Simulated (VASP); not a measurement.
## MnPtS₃: geometry relaxation (part 2 of 2)

Continued. System: MnPtS₃ (Pm-3m, 5 atoms in the cell). Method: Kohn-Sham DFT of a periodic cell, PBEsol, VASP PAW PBE potentials, recommended, spin-polarised (VASP 6.6.1); cutoff 600 eV, 6×6×6 k-mesh, Gaussian smearing of 0.05 eV, collinear spins. The structure was built on a prototype by a generator; it need not be a known phase.

Geometry of the input (Å; fractional positions):
```
4.7172  0.0000  0.0000
0.0000  4.7172  0.0000
0.0000  0.0000  4.7172
Mn 0.0000  0.0000  0.0000
Pt 0.5000  0.5000  0.5000
S  0.0000  0.5000  0.5000
S  0.5000  0.0000  0.5000
S  0.5000  0.5000  0.0000
```

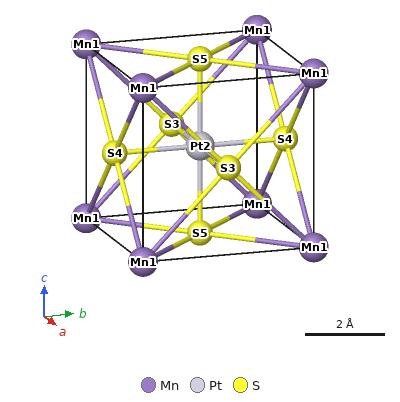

*The geometry at step 1, counting from 0 (ball-and-stick view of the cell of the calculation, seen slightly off an axis; atoms are numbered from 1 in the order of the input).*

**Parts of OUTCAR, continued**
```
--------------------------------------- Ionic step        2  -------------------------------------------

 number of electron      40.9999993 magnetization       4.3621175

------------------------ aborting loop because EDIFF is reached ----------------------------------------

  FORCE on cell =-STRESS in cart. coord.  units (eV):
  Direction    XX          YY          ZZ          XY          YZ          ZX
  --------------------------------------------------------------------------------------
  -------------------------------------------------------------------------------------
  Total        1.7194761      1.7194761      1.7194761     -0.0000000      0.0000000     -0.0000000
  in kB       28.1817688     28.1817688     28.1817688     -0.0000000      0.0000000     -0.0000000
  external PRESSURE =      28.1817688 kB  Pullay stress =       0.0000000 kB

 VOLUME and BASIS-vectors are now :
 -----------------------------------------------------------------------------
  energy-cutoff  :      600.00
  volume of cell :       97.75
      direct lattice vectors                 reciprocal lattice vectors
     4.606589270 -0.000000000 -0.000000000     0.217080348  0.000000000 -0.000000000
    -0.000000000  4.606589270 -0.000000000     0.000000000  0.217080348  0.000000000
     0.000000000 -0.000000000  4.606589270     0.000000000  0.000000000  0.217080348

 POSITION                                       TOTAL-FORCE (eV/Angst)
 -----------------------------------------------------------------------------------
      0.00000      0.00000      0.00000         0.000000      0.000000      0.000000
      2.30329      2.30329      2.30329        -0.000000      0.000000      0.000000
     -0.00000      2.30329      2.30329         0.000000     -0.000000      0.000000
      2.30329     -0.00000      2.30329        -0.000000     -0.000000      0.000000
      2.30329      2.30329     -0.00000        -0.000000     -0.000000      0.000000
 -----------------------------------------------------------------------------------
    total drift:                                0.000000     -0.000000     -0.000000

  FREE ENERGIE OF THE ION-ELECTRON SYSTEM (eV)
  ---------------------------------------------------
  free  energy   TOTEN  =       -26.9676816015 eV

  energy  without entropy=      -26.9630563339  energy(sigma->0) =      -26.96536897

--------------------------------------- Ionic step        3  -------------------------------------------

 number of electron      41.0000011 magnetization       4.3417222

 Free energy of the ion-electron system (eV)
  ---------------------------------------------------
  ext. energy  EPLUGINS =         0.00000000
  ---------------------------------------------------
  free energy    TOTEN  =       -26.99135584 eV

  energy without entropy =      -26.98634472  energy(sigma->0) =      -26.98885028

 E-fermi :   5.0876     XC(G=0): -10.3284

 val. band max:        5.0811189601   @ k =   0.3333   0.3333   0.0000
 cond. band min:       5.1227661888   @ k =   0.3333   0.3333   0.3333
 fundamental gap:      0.0416472287
 Fermi energy:         5.0876337536

 spin component 1

 k-point     1 :       0.0000    0.0000    0.0000
  band No.  band energies     occupation
      1     -45.6075      1.00000
      2     -45.6075      1.00000
      3     -45.6075      1.00000
      4      -9.0928      1.00000
      5      -7.2058      1.00000
      6      -7.2057      1.00000
      7       0.4948      1.00000
      8       0.4948      1.00000
      9       0.4948      1.00000
     10       1.2554      1.00000
     11       1.2554      1.00000
     12       1.2554      1.00000
     13       1.9463      1.00000
     14       1.9463      1.00000
     15       2.1258      1.00000
     16       2.1258      1.00000
     17       2.1258      1.00000
     18       3.1899      1.00000
     19       3.1899      1.00000
     20       4.0297      1.00000
     21       4.0297      1.00000
     22       4.0297      1.00000
     23       4.3207      1.00000
     24       4.4545      1.00000
     25       4.4545      1.00000
     26       4.4545      1.00000

 k-point     2 :       0.1667    0.0000    0.0000
  band No.  band energies     occupation
      1     -45.6076      1.00000
      2     -45.6075      1.00000
      3     -45.6075      1.00000
      4      -8.9712      1.00000
      5      -7.1999      1.00000
      6      -7.1957      1.00000
      7      -0.3250      1.00000
      8       0.4601      1.00000
      9       0.4601      1.00000
     10       1.1239      1.00000
     11       1.1239      1.00000
     12       1.2744      1.00000
     13       1.8697      1.00000
     14       1.9974      1.00000
     15       2.1088      1.00000
     16       2.1684      1.00000
     17       2.1685      1.00000
     18       2.7138      1.00000
     19       3.1738      1.00000
     20       4.0071      1.00000
     21       4.2352      1.00000
     22       4.2352      1.00000
     23       4.5431      1.00000
     24       4.5432      1.00000
     25       4.8411      1.00000
     26       5.0082      0.98765

 k-point     3 :       0.3333    0.0000    0.0000
  band No.  band energies     occupation
      1     -45.6076      1.00000
      2     -45.6075      1.00000
      3     -45.6075      1.00000
      4      -8.6934      1.00000
      5      -7.2042      1.00000
      6      -7.1753      1.00000
      7      -1.4554      1.00000
      8       0.3975      1.00000
      9       0.3975      1.00000
     10       0.8990      1.00000
     11       0.8990      1.00000
     12       1.3151      1.00000
     13       1.7160      1.00000
     14       1.9213      1.00000
     15       2.0723      1.00000
     16       2.0854      1.00000
     17       2.2543      1.00000
     18       2.2543      1.00000
     19       3.1485      1.00000
     20       3.9707      1.00000
     21       4.5132      1.00000
     22       4.5132      1.00000
     23       4.8210      1.00000
     24       4.8211      1.00000
     25       5.1269      0.13362
     26       6.5200      0.00000

 k-point     4 :       0.5000    0.0000    0.0000
  band No.  band energies     occupation
      1     -45.6076      1.00000
      2     -45.6075      1.00000
      3     -45.6075      1.00000
      4      -8.5295      1.00000
      5      -7.2205      1.00000
      6      -7.1651      1.00000
      7      -1.9212      1.00000
      8       0.3692      1.00000
      9       0.3692      1.00000
     10       0.8003      1.00000
     11       0.8003      1.00000
     12       1.3370      1.00000
     13       1.6349      1.00000
     14       1.6395      1.00000
     15       2.0524      1.00000
     16       2.1011      1.00000
     17       2.2956      1.00000
     18       2.2956      1.00000
     19       3.1387      1.00000
     20       3.9558      1.00000
     21       4.6115      1.00000
     22       4.6115      1.00000
     23       4.9913      0.99678
     24       4.9913      0.99678
     25       5.1777      0.00540
     26       7.6430      0.00000

 k-point     5 :       0.1667    0.1667    0.0000
  band No.  band energies     occupation
      1     -45.6076      1.00000
      2     -45.6075      1.00000
      3     -45.6075      1.00000
      4      -8.8466      1.00000
      5      -7.1877      1.00000
      6      -7.1877      1.00000
      7      -0.3942      1.00000
      8      -0.2220      1.00000
      9       0.4308      1.00000
     10       0.7578      1.00000
     11       0.9480      1.00000
     12       1.3602      1.00000
     13       1.8730      1.00000
     14       1.9940      1.00000
     15       2.0729      1.00000
     16       2.1333      1.00000
     17       2.1648      1.00000
     18       2.9280      1.00000
     19       3.0514      1.00000
     20       4.0867      1.00000
     21       4.2117      1.00000
     22       4.2175      1.00000
     23       4.4344      1.00000
     24       4.6211      1.00000
     25       5.5857      0.00000
     26       5.8536      0.00000

 [... the levels of 14 k-points are left out ...]

 k-point    20 :       0.5000    0.5000    0.5000
  band No.  band energies     occupation
      1     -45.6076      1.00000
      2     -45.6076      1.00000
      3     -45.6076      1.00000
      4      -7.0381      1.00000
      5      -7.0381      1.00000
      6      -7.0381      1.00000
      7      -2.8805      1.00000
      8      -1.6216      1.00000
      9      -1.6216      1.00000
     10      -0.7185      1.00000
     11      -0.7185      1.00000
     12      -0.7185      1.00000
     13       2.1126      1.00000
     14       2.1126      1.00000
     15       2.1156      1.00000
     16       2.1156      1.00000
     17       2.1156      1.00000
     18       4.2185      1.00000
     19       4.2185      1.00000
     20       4.2185      1.00000
     21       4.4961      1.00000
     22       5.6109      0.00000
     23       5.6109      0.00000
     24       5.6109      0.00000
     25      10.5018      0.00000
     26      10.5018      0.00000
 Fermi energy:         5.0876337536

 spin component 2

 k-point     1 :       0.0000    0.0000    0.0000
  band No.  band energies     occupation
      1     -40.8923      1.00000
      2     -40.8923      1.00000
      3     -40.8923      1.00000
      4      -9.1704      1.00000
      5      -7.3059      1.00000
      6      -7.3059      1.00000
      7       0.4588      1.00000
      8       0.4588      1.00000
      9       0.4588      1.00000
     10       1.2349      1.00000
     11       1.2349      1.00000
     12       1.2349      1.00000
     13       3.0084      1.00000
     14       3.0084      1.00000
     15       3.8800      1.00000
     16       3.8800      1.00000
     17       3.8800      1.00000
     18       4.4107      1.00000
     19       4.4107      1.00000
     20       4.4107      1.00000
     21       5.3493      0.00000
     22       6.1350      0.00000
     23       6.1350      0.00000
     24       6.2319      0.00000
     25       6.2319      0.00000
     26       6.2319      0.00000

 k-point     2 :       0.1667    0.0000    0.0000
  band No.  band energies     occupation
      1     -40.8924      1.00000
      2     -40.8923      1.00000
      3     -40.8923      1.00000
      4      -9.0506      1.00000
      5      -7.3008      1.00000
      6      -7.2966      1.00000
      7      -0.3423      1.00000
      8       0.4241      1.00000
      9       0.4241      1.00000
     10       1.1436      1.00000
     11       1.1436      1.00000
     12       1.2420      1.00000
     13       2.7330      1.00000
     14       3.0099      1.00000
     15       3.6313      1.00000
     16       4.0126      1.00000
     17       4.0126      1.00000
     18       4.4747      1.00000
     19       4.4747      1.00000
     20       4.7480      1.00000
     21       5.9226      0.00000
     22       6.2247      0.00000
     23       6.2418      0.00000
     24       6.3377      0.00000
     25       6.3567      0.00000
     26       6.3567      0.00000

 k-point     3 :       0.3333    0.0000    0.0000
  band No.  band energies     occupation
      1     -40.8924      1.00000
      2     -40.8923      1.00000
      3     -40.8923      1.00000
      4      -8.7785      1.00000
      5      -7.3040      1.00000
      6      -7.2777      1.00000
      7      -1.4790      1.00000
      8       0.3431      1.00000
      9       0.3431      1.00000
     10       1.0097      1.00000
     11       1.0097      1.00000
     12       1.2563      1.00000
     13       2.1326      1.00000
     14       3.0133      1.00000
     15       3.2371      1.00000
     16       4.1129      1.00000
     17       4.1129      1.00000
     18       4.7427      1.00000
     19       4.7427      1.00000
     20       5.0602      0.78118
     21       6.2102      0.00000
     22       6.3052      0.00000
     23       6.6213      0.00000
     24       6.6213      0.00000
     25       6.6283      0.00000
     26       7.4994      0.00000

 k-point     4 :       0.5000    0.0000    0.0000
  band No.  band energies     occupation
      1     -40.8924      1.00000
      2     -40.8923      1.00000
      3     -40.8923      1.00000
      4      -8.6191      1.00000
      5      -7.3177      1.00000
      6      -7.2682      1.00000
      7      -1.9511      1.00000
      8       0.2976      1.00000
      9       0.2976      1.00000
     10       0.9609      1.00000
     11       0.9609      1.00000
     12       1.2635      1.00000
     13       1.8758      1.00000
     14       3.0184      1.00000
     15       3.0675      1.00000
     16       4.1212      1.00000
     17       4.1212      1.00000
     18       4.9116      1.00000
     19       4.9116      1.00000
     20       5.1454      0.05105
     21       6.2029      0.00000
     22       6.3528      0.00000
     23       6.7382      0.00000
     24       6.7624      0.00000
     25       6.7624      0.00000
     26       8.8567      0.00000

 k-point     5 :       0.1667    0.1667    0.0000
  band No.  band energies     occupation
      1     -40.8924      1.00000
      2     -40.8924      1.00000
      3     -40.8923      1.00000
      4      -8.9277      1.00000
      5      -7.2896      1.00000
      6      -7.2891      1.00000
      7      -0.3907      1.00000
      8      -0.2541      1.00000
      9       0.4048      1.00000
     10       0.7368      1.00000
     11       0.9444      1.00000
     12       1.3629      1.00000
     13       2.8415      1.00000
     14       2.9814      1.00000
     15       3.7508      1.00000
     16       3.9379      1.00000
     17       4.0713      1.00000
     18       4.1629      1.00000
     19       4.4901      1.00000
     20       5.7070      0.00000
     21       6.1538      0.00000
     22       6.3269      0.00000
     23       6.3844      0.00000
     24       6.3985      0.00000
     25       6.4152      0.00000
     26       6.6932      0.00000

 [... the levels of 14 k-points are left out ...]

 k-point    20 :       0.5000    0.5000    0.5000
  band No.  band energies     occupation
      1     -40.8924      1.00000
      2     -40.8924      1.00000
      3     -40.8924      1.00000
      4      -7.1462      1.00000
      5      -7.1462      1.00000
      6      -7.1462      1.00000
      7      -2.9083      1.00000
      8      -1.6518      1.00000
      9      -1.6517      1.00000
     10      -0.7709      1.00000
     11      -0.7709      1.00000
     12      -0.7709      1.00000
     13       4.2034      1.00000
     14       4.2034      1.00000
     15       4.2035      1.00000
     16       5.4439      0.00000
     17       5.4439      0.00000
     18       5.4439      0.00000
     19       5.8278      0.00000
     20       6.2907      0.00000
     21       6.2907      0.00000
     22       6.2907      0.00000
     23       6.4180      0.00000
     24       6.4180      0.00000
     25      10.4455      0.00000
     26      10.4457      0.00000

------------------------ aborting loop because EDIFF is reached ----------------------------------------

  FORCE on cell =-STRESS in cart. coord.  units (eV):
  Direction    XX          YY          ZZ          XY          YZ          ZX
  --------------------------------------------------------------------------------------
  -------------------------------------------------------------------------------------
  Total       -0.0039083     -0.0039083     -0.0039083      0.0000000      0.0000000     -0.0000000
  in kB       -0.0623009     -0.0623009     -0.0623009      0.0000000      0.0000000     -0.0000000
  external PRESSURE =      -0.0623009 kB  Pullay stress =       0.0000000 kB

 VOLUME and BASIS-vectors are now :
 -----------------------------------------------------------------------------
  energy-cutoff  :      600.00
  volume of cell :      100.51
      direct lattice vectors                 reciprocal lattice vectors
     4.649452609 -0.000000000 -0.000000000     0.215079082  0.000000000 -0.000000000
    -0.000000000  4.649452609 -0.000000000     0.000000000  0.215079082  0.000000000
     0.000000000 -0.000000000  4.649452609     0.000000000  0.000000000  0.215079082

 POSITION                                       TOTAL-FORCE (eV/Angst)
 -----------------------------------------------------------------------------------
      0.00000      0.00000      0.00000         0.000000      0.000000      0.000000
      2.32473      2.32473      2.32473        -0.000000      0.000000      0.000000
     -0.00000      2.32473      2.32473         0.000000     -0.000000      0.000000
      2.32473     -0.00000      2.32473         0.000000     -0.000000      0.000000
      2.32473      2.32473     -0.00000        -0.000000     -0.000000      0.000000
 -----------------------------------------------------------------------------------
    total drift:                                0.000000     -0.000000     -0.000000

  FREE ENERGIE OF THE ION-ELECTRON SYSTEM (eV)
  ---------------------------------------------------
  free  energy   TOTEN  =       -26.9913558410 eV

  energy  without entropy=      -26.9863447153  energy(sigma->0) =      -26.98885028

 reached required accuracy - stopping structural energy minimisation

 total charge

# of ion       s       p       d       tot
------------------------------------------
    1        0.168   6.044   4.866  11.079
    2        0.677   0.705   8.206   9.588
    3        1.361   2.262   0.000   3.623
    4        1.361   2.262   0.000   3.623
    5        1.361   2.262   0.000   3.623
--------------------------------------------------
tot          4.927  13.535  13.072  31.534

 magnetization (x)

# of ion       s       p       d       tot
------------------------------------------
    1        0.066   0.016   4.382   4.464
    2       -0.002   0.006  -0.096  -0.093
    3        0.001  -0.082   0.000  -0.081
    4        0.001  -0.082   0.000  -0.081
    5        0.001  -0.082   0.000  -0.081
--------------------------------------------------
tot          0.066  -0.224   4.285   4.127
```

**CONTCAR**
```
MnPtS3
   1.00000000000000
     4.6494526085416412   -0.0000000000000000   -0.0000000000000000
    -0.0000000000000000    4.6494526085416412   -0.0000000000000000
     0.0000000000000000   -0.0000000000000000    4.6494526085416412
  Mn              Pt              S
     1     1     3
Direct
     0.0000000000000000    0.0000000000000000    0.0000000000000000
     0.5000000000000000    0.5000000000000000    0.5000000000000000
     0.0000000000000000    0.5000000000000000    0.5000000000000000
     0.5000000000000000    0.0000000000000000    0.5000000000000000
     0.5000000000000000    0.5000000000000000    0.0000000000000000

  0.00000000E+00  0.00000000E+00  0.00000000E+00
  0.00000000E+00  0.00000000E+00  0.00000000E+00
  0.00000000E+00  0.00000000E+00  0.00000000E+00
  0.00000000E+00  0.00000000E+00  0.00000000E+00
  0.00000000E+00  0.00000000E+00  0.00000000E+00
```

**Trajectory as extended XYZ (Å, eV, eV/Å), 3 frames, from step=0 to step=2**
```
5
Lattice="4.7172 0.0000 0.0000 0.0000 4.7172 0.0000 0.0000 0.0000 4.7172" Properties=species:S:1:pos:R:3:forces:R:3 step=0 energy=-26.93725
Mn    0.0000    0.0000    0.0000    0.0000   0.0000   0.0000
Pt    2.3586    2.3586    2.3586    0.0000   0.0000   0.0000
S     0.0000    2.3586    2.3586    0.0000   0.0000   0.0000
S     2.3586    0.0000    2.3586    0.0000   0.0000   0.0000
S     2.3586    2.3586    0.0000    0.0000   0.0000   0.0000
5
Lattice="4.6066 -0.0000 -0.0000 -0.0000 4.6066 -0.0000 0.0000 -0.0000 4.6066" Properties=species:S:1:pos:R:3:forces:R:3 step=1 energy=-26.96768
Mn    0.0000    0.0000    0.0000    0.0000   0.0000   0.0000
Pt    2.3033    2.3033    2.3033    0.0000   0.0000   0.0000
S     0.0000    2.3033    2.3033    0.0000   0.0000   0.0000
S     2.3033    0.0000    2.3033    0.0000   0.0000   0.0000
S     2.3033    2.3033    0.0000    0.0000   0.0000   0.0000
5
Lattice="4.6495 -0.0000 -0.0000 -0.0000 4.6495 -0.0000 0.0000 -0.0000 4.6495" Properties=species:S:1:pos:R:3:forces:R:3 step=2 energy=-26.99136
Mn    0.0000    0.0000    0.0000    0.0000   0.0000   0.0000
Pt    2.3247    2.3247    2.3247    0.0000   0.0000   0.0000
S     0.0000    2.3247    2.3247    0.0000   0.0000   0.0000
S     2.3247    0.0000    2.3247    0.0000   0.0000   0.0000
S     2.3247    2.3247    0.0000    0.0000   0.0000   0.0000
```

**Results in brief**

```csv
quantity,value
outcome,converged
space group (tolerance 0.01 Å),Pm-3m (221)
electrons treated,41
free energy,−26.9914 eV
Fermi energy,5.088 eV
gap on the k-point mesh,none (metallic)
net moment of the cell,4.34 μB
pressure,−0.01 GPa
final volume,100.51 Å³
largest force (length of the vector) at the end,under 0.001 eV/Å
final cell,"a = 4.649 Å, b = 4.649 Å, c = 4.649 Å, α = 90.00°, β = 90.00°, γ = 90.00°"
wall time,3.2 min
peak memory,0.36 GiB
```

Spin–orbit coupling is left out, which matters for Pt.

Hardware: one MPI rank of Intel Xeon 6975P-C (Granite Rapids). The host was shared with other jobs.

Checking the settings:

The output of the VASP run above holds a warning:

```
Your highest band is occupied at some k-points! Unless you are
performing a calculation for an insulator or semiconductor, without
unoccupied bands, you have included TOO FEW BANDS!! Please increase
the parameter NBANDS in file INCAR to ensure that the highest band
is unoccupied at all k-points. It is always recommended to include
a few unoccupied bands to accelerate the convergence of
molecular-dynamics runs (even for insulators or semiconductors),
since the presence of unoccupied bands improves wavefunction
prediction and helps to suppress 'band-crossings'.
```

With 26 bands the highest one wasn't always empty. A run without an empty band can't tell whether further states should be occupied, and if they should, its results are off.

So the calculation was run again with this line in the INCAR, all else as before:

```
NBANDS = 37
```

The warning no longer appears.

|  | first run | second run |
| --- | --- | --- |
| energy per atom, σ → 0 (eV) | -5.3978 | -5.3978 |
| relaxed volume per atom (Å³) | 20.10 | 20.10 |
| relaxed length of the first cell vector (Å) | 4.649 | 4.649 |
| size of the cell's net moment (μB) | 4.34 | 4.34 |

Here the values hardly move, which could only be known by checking.

Both runs used VASP 6.6.1, the later one in a build with local bug fixes. The second took 7.4 min on one core of an Intel Xeon Platinum 8375C, on a shared host.

The calculation was launched with:

```sh
cat potpaw_PBE.64/Mn_pv/POTCAR potpaw_PBE.64/Pt/POTCAR potpaw_PBE.64/S/POTCAR > POTCAR
mpirun -np 1 vasp_std > vasp.out
```
